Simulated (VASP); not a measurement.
Geometry relaxation, with input and output: Al8Co8F (part 8 of 8)

Al8Co8F (defect cell, 17 atoms in the cell); Kohn-Sham DFT of a periodic cell, PBE, VASP PAW PBE potentials, recommended, no spin polarisation (VASP 6.6.1); cutoff 520 eV, 3×3×3 k-mesh, fermi-dirac of 1 eV. 

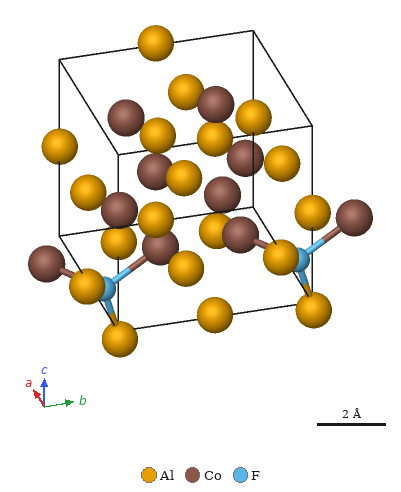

*The geometry at step 16, counting from 0 (ball-and-stick view of the cell of the calculation, seen at an oblique angle).*

## Trajectory as extended XYZ, continued
```
17
Lattice="5.9662 0.0000 0.0000 0.0000 5.9662 0.0000 0.0000 0.0000 5.9662" Properties=species:S:1:pos:R:3:forces:R:3 step=14 energy=-116.62745
Al    5.8040    0.0000    5.7901    0.0318   0.0000  -0.0232
Al    5.9165    0.0000    3.0464   -0.0070   0.0000   0.0055
Al    0.0383    2.9831    0.0340   -0.0053   0.0000   0.0222
Al    5.8022    2.9831    2.9912   -0.0126   0.0000  -0.0052
Al    3.1454    0.0000    5.7901   -0.0318   0.0000  -0.0232
Al    3.0329    0.0000    3.0464    0.0070   0.0000   0.0055
Al    2.9448    2.9831    0.0340    0.0053   0.0000   0.0222
Al    3.1472    2.9831    2.9912    0.0126   0.0000  -0.0052
Co    1.4916    1.7570    1.7617    0.0000  -0.0405  -0.0175
Co    1.4916    1.6023    4.3257    0.0000  -0.0046   0.0032
Co    1.4916    4.2092    1.7617    0.0000   0.0405  -0.0175
Co    1.4916    4.3640    4.3257    0.0000   0.0046   0.0032
Co    4.4747    1.3997    1.4402    0.0000  -0.0098   0.0370
Co    4.4747    1.5948    4.5335    0.0000   0.0366  -0.0202
Co    4.4747    4.5666    1.4402    0.0000   0.0098   0.0370
Co    4.4747    4.3715    4.5335    0.0000  -0.0366  -0.0202
F     1.4916    0.0000    0.6299    0.0000   0.0000  -0.0036
17
Lattice="5.9662 0.0000 0.0000 0.0000 5.9662 0.0000 0.0000 0.0000 5.9662" Properties=species:S:1:pos:R:3:forces:R:3 step=15 energy=-116.62761
Al    5.8038    0.0000    5.7877    0.0439   0.0000  -0.0064
Al    5.9167    0.0000    3.0476   -0.0136   0.0000  -0.0043
Al    0.0373    2.9831    0.0346    0.0100   0.0000   0.0264
Al    5.8034    2.9831    2.9902   -0.0331   0.0000  -0.0009
Al    3.1456    0.0000    5.7877   -0.0439   0.0000  -0.0064
Al    3.0327    0.0000    3.0476    0.0136   0.0000  -0.0043
Al    2.9459    2.9831    0.0346   -0.0100   0.0000   0.0264
Al    3.1460    2.9831    2.9902    0.0331   0.0000  -0.0009
Co    1.4916    1.7561    1.7629    0.0000  -0.0394  -0.0323
Co    1.4916    1.6031    4.3253    0.0000  -0.0079   0.0138
Co    1.4916    4.2101    1.7629    0.0000   0.0394  -0.0323
Co    1.4916    4.3631    4.3253    0.0000   0.0079   0.0138
Co    4.4747    1.3996    1.4401    0.0000  -0.0178   0.0374
Co    4.4747    1.5975    4.5341    0.0000   0.0264  -0.0260
Co    4.4747    4.5667    1.4401    0.0000   0.0178   0.0374
Co    4.4747    4.3687    4.5341    0.0000  -0.0264  -0.0260
F     1.4916    0.0000    0.6307    0.0000   0.0000  -0.0156
17
Lattice="5.9662 0.0000 0.0000 0.0000 5.9662 0.0000 0.0000 0.0000 5.9662" Properties=species:S:1:pos:R:3:forces:R:3 step=16 energy=-116.62826
Al    5.8077    0.0000    5.7838   -0.0419   0.0000  -0.0137
Al    5.9157    0.0000    3.0489   -0.0070   0.0000  -0.0019
Al    0.0368    2.9831    0.0379    0.0142   0.0000   0.0214
Al    5.8019    2.9831    2.9888    0.0246   0.0000  -0.0235
Al    3.1417    0.0000    5.7838    0.0419   0.0000  -0.0137
Al    3.0337    0.0000    3.0489    0.0070   0.0000  -0.0019
Al    2.9464    2.9831    0.0379   -0.0142   0.0000   0.0214
Al    3.1474    2.9831    2.9888   -0.0246   0.0000  -0.0235
Co    1.4916    1.7512    1.7614    0.0000   0.0317   0.0047
Co    1.4916    1.6036    4.3260    0.0000   0.0021   0.0039
Co    1.4916    4.2151    1.7614    0.0000  -0.0317   0.0047
Co    1.4916    4.3627    4.3260    0.0000  -0.0021   0.0039
Co    4.4747    1.3977    1.4434    0.0000  -0.0327   0.0028
Co    4.4747    1.6038    4.5324    0.0000  -0.0238   0.0102
Co    4.4747    4.5685    1.4434    0.0000   0.0327   0.0028
Co    4.4747    4.3624    4.5324    0.0000   0.0238   0.0102
F     1.4916    0.0000    0.6304    0.0000   0.0000  -0.0076
17
Lattice="5.9662 0.0000 0.0000 0.0000 5.9662 0.0000 0.0000 0.0000 5.9662" Properties=species:S:1:pos:R:3:forces:R:3 step=17 energy=-116.62834
Al    5.8067    0.0000    5.7847   -0.0217   0.0000  -0.0109
Al    5.9159    0.0000    3.0486   -0.0088   0.0000  -0.0027
Al    0.0369    2.9831    0.0371    0.0138   0.0000   0.0227
Al    5.8023    2.9831    2.9891    0.0108   0.0000  -0.0182
Al    3.1426    0.0000    5.7847    0.0217   0.0000  -0.0109
Al    3.0335    0.0000    3.0486    0.0088   0.0000  -0.0027
Al    2.9463    2.9831    0.0371   -0.0138   0.0000   0.0227
Al    3.1471    2.9831    2.9891   -0.0108   0.0000  -0.0182
Co    1.4916    1.7524    1.7618    0.0000   0.0145  -0.0045
Co    1.4916    1.6035    4.3259    0.0000  -0.0003   0.0061
Co    1.4916    4.2139    1.7618    0.0000  -0.0145  -0.0045
Co    1.4916    4.3628    4.3259    0.0000   0.0003   0.0061
Co    4.4747    1.3981    1.4426    0.0000  -0.0293   0.0110
Co    4.4747    1.6023    4.5328    0.0000  -0.0116   0.0014
Co    4.4747    4.5681    1.4426    0.0000   0.0293   0.0110
Co    4.4747    4.3639    4.5328    0.0000   0.0116   0.0014
F     1.4916    0.0000    0.6305    0.0000   0.0000  -0.0098
17
Lattice="5.9662 0.0000 0.0000 0.0000 5.9662 0.0000 0.0000 0.0000 5.9662" Properties=species:S:1:pos:R:3:forces:R:3 step=18 energy=-116.62867
Al    5.8060    0.0000    5.7825   -0.0056   0.0000   0.0041
Al    5.9148    0.0000    3.0488    0.0083   0.0000   0.0004
Al    0.0379    2.9831    0.0402   -0.0068   0.0000   0.0011
Al    5.8028    2.9831    2.9871    0.0034   0.0000  -0.0019
Al    3.1434    0.0000    5.7825    0.0056   0.0000   0.0041
Al    3.0346    0.0000    3.0488   -0.0083   0.0000   0.0004
Al    2.9452    2.9831    0.0402    0.0068   0.0000   0.0011
Al    3.1466    2.9831    2.9871   -0.0034   0.0000  -0.0019
Co    1.4916    1.7521    1.7609    0.0000   0.0023   0.0037
Co    1.4916    1.6036    4.3266    0.0000   0.0032  -0.0022
Co    1.4916    4.2141    1.7609    0.0000  -0.0023   0.0037
Co    1.4916    4.3627    4.3266    0.0000  -0.0032  -0.0022
Co    4.4747    1.3950    1.4446    0.0000  -0.0169  -0.0040
Co    4.4747    1.6032    4.5324    0.0000   0.0035   0.0035
Co    4.4747    4.5713    1.4446    0.0000   0.0169  -0.0040
Co    4.4747    4.3630    4.5324    0.0000  -0.0035   0.0035
F     1.4916    0.0000    0.6295    0.0000   0.0000  -0.0093
```

This output came from the following input.

## INCAR
```
PREC     = Accurate       # precision mode
ENCUT    = 520            # plane-wave cutoff, eV
EDIFF    = 1E-7           # SCF threshold, eV
ISMEAR   = -1             # smearing method
SIGMA    = 1.0            # smearing width, eV
LREAL    = Auto         
LASPH    = True           # aspherical terms in the spheres
NELM     = 100            # most SCF steps
ALGO     = Fast           # electronic algorithm
ISIF     = 2              # what is computed and relaxed
LWAVE    = False          # write WAVECAR
LCHARG   = False          # write CHGCAR
GGA      = PE             # functional
IBRION   = 2              # ionic algorithm
NSW      = 90             # ionic steps
EDIFFG   = -0.02          # ionic threshold
```

## KPOINTS
```
regular mesh
0
Gamma
  3 3 3
```

## POSCAR
```
Al8Co8F
1.0
    5.9662449500      0.0000000000      0.0000000000
    0.0000000000      5.9662449500      0.0000000000
    0.0000000000      0.0000000000      5.9662449500
Al Co F
8 8 1
Direct
    0.0000000000      0.0000000000      0.0000000000
    0.0000000000      0.0000000000      0.5000000000
    0.0000000000      0.5000000000      0.0000000000
    0.0000000000      0.5000000000      0.5000000000
    0.5000000000      0.0000000000      0.0000000000
    0.5000000000      0.0000000000      0.5000000000
    0.5000000000      0.5000000000      0.0000000000
    0.5000000000      0.5000000000      0.5000000000
    0.2500000000      0.2500000000      0.2500000000
    0.2500000000      0.2500000000      0.7500000000
    0.2500000000      0.7500000000      0.2500000000
    0.2500000000      0.7500000000      0.7500000000
    0.7500000000      0.2500000000      0.2500000000
    0.7500000000      0.2500000000      0.7500000000
    0.7500000000      0.7500000000      0.2500000000
    0.7500000000      0.7500000000      0.7500000000
    0.2500000000      0.0000000000      0.1250000000
```

Command:
```bash
cat potpaw_PBE.64/Al/POTCAR potpaw_PBE.64/Co/POTCAR potpaw_PBE.64/F/POTCAR > POTCAR
mpirun -np 1 vasp_std > vasp.out
```

## Summary

```tsv
quantity	value
outcome	converged
electrons treated	103
free energy	−116.6287 eV
gap on the k-point mesh	none (metallic)
pressure	7.54 GPa
final volume	212.37 Å³
largest force (length of the vector) at the end	0.017 eV/Å
hardware	1 thread of Intel Xeon (Granite Rapids), 64 GiB of memory available, shared host
wall time	45 min
peak memory	0.41 GiB
```

## Notes

The run has no spin polarisation, so a magnetic state may lie lower.

Refining the calculation:

The output of the VASP run above holds a warning:

```
Your highest band is occupied at some k-points! Unless you are
performing a calculation for an insulator or semiconductor, without
unoccupied bands, you have included TOO FEW BANDS!! Please increase
the parameter NBANDS in file INCAR to ensure that the highest band
is unoccupied at all k-points. It is always recommended to include
a few unoccupied bands to accelerate the convergence of
molecular-dynamics runs (even for insulators or semiconductors),
since the presence of unoccupied bands improves wavefunction
prediction and helps to suppress 'band-crossings'.
```

With 61 bands the highest one wasn't always empty. A run without an empty band can't tell whether further states should be occupied, and if they should, its results are off.

So the calculation was run again with this line in the INCAR, all else as before:

```
NBANDS = 86
```

The warning no longer appears.

|  | first run | second run |
| --- | --- | --- |
| energy per atom, σ → 0 (eV) | -5.8217 | -5.7581 |
| pressure (GPa) | 7.54 | 9.91 |

With the change the energy per atom rises by 0.0636 eV and the pressure rises by 2.37 GPa. As far as this setting goes, the second run's values are the better ones. The other settings and the input cell are as before, and weren't tested.

Both runs used VASP 6.6.1, the later one in a build with local bug fixes that don't change this comparison. The second took 51 min on one core of an Intel Xeon 6975P-C, on a shared host.
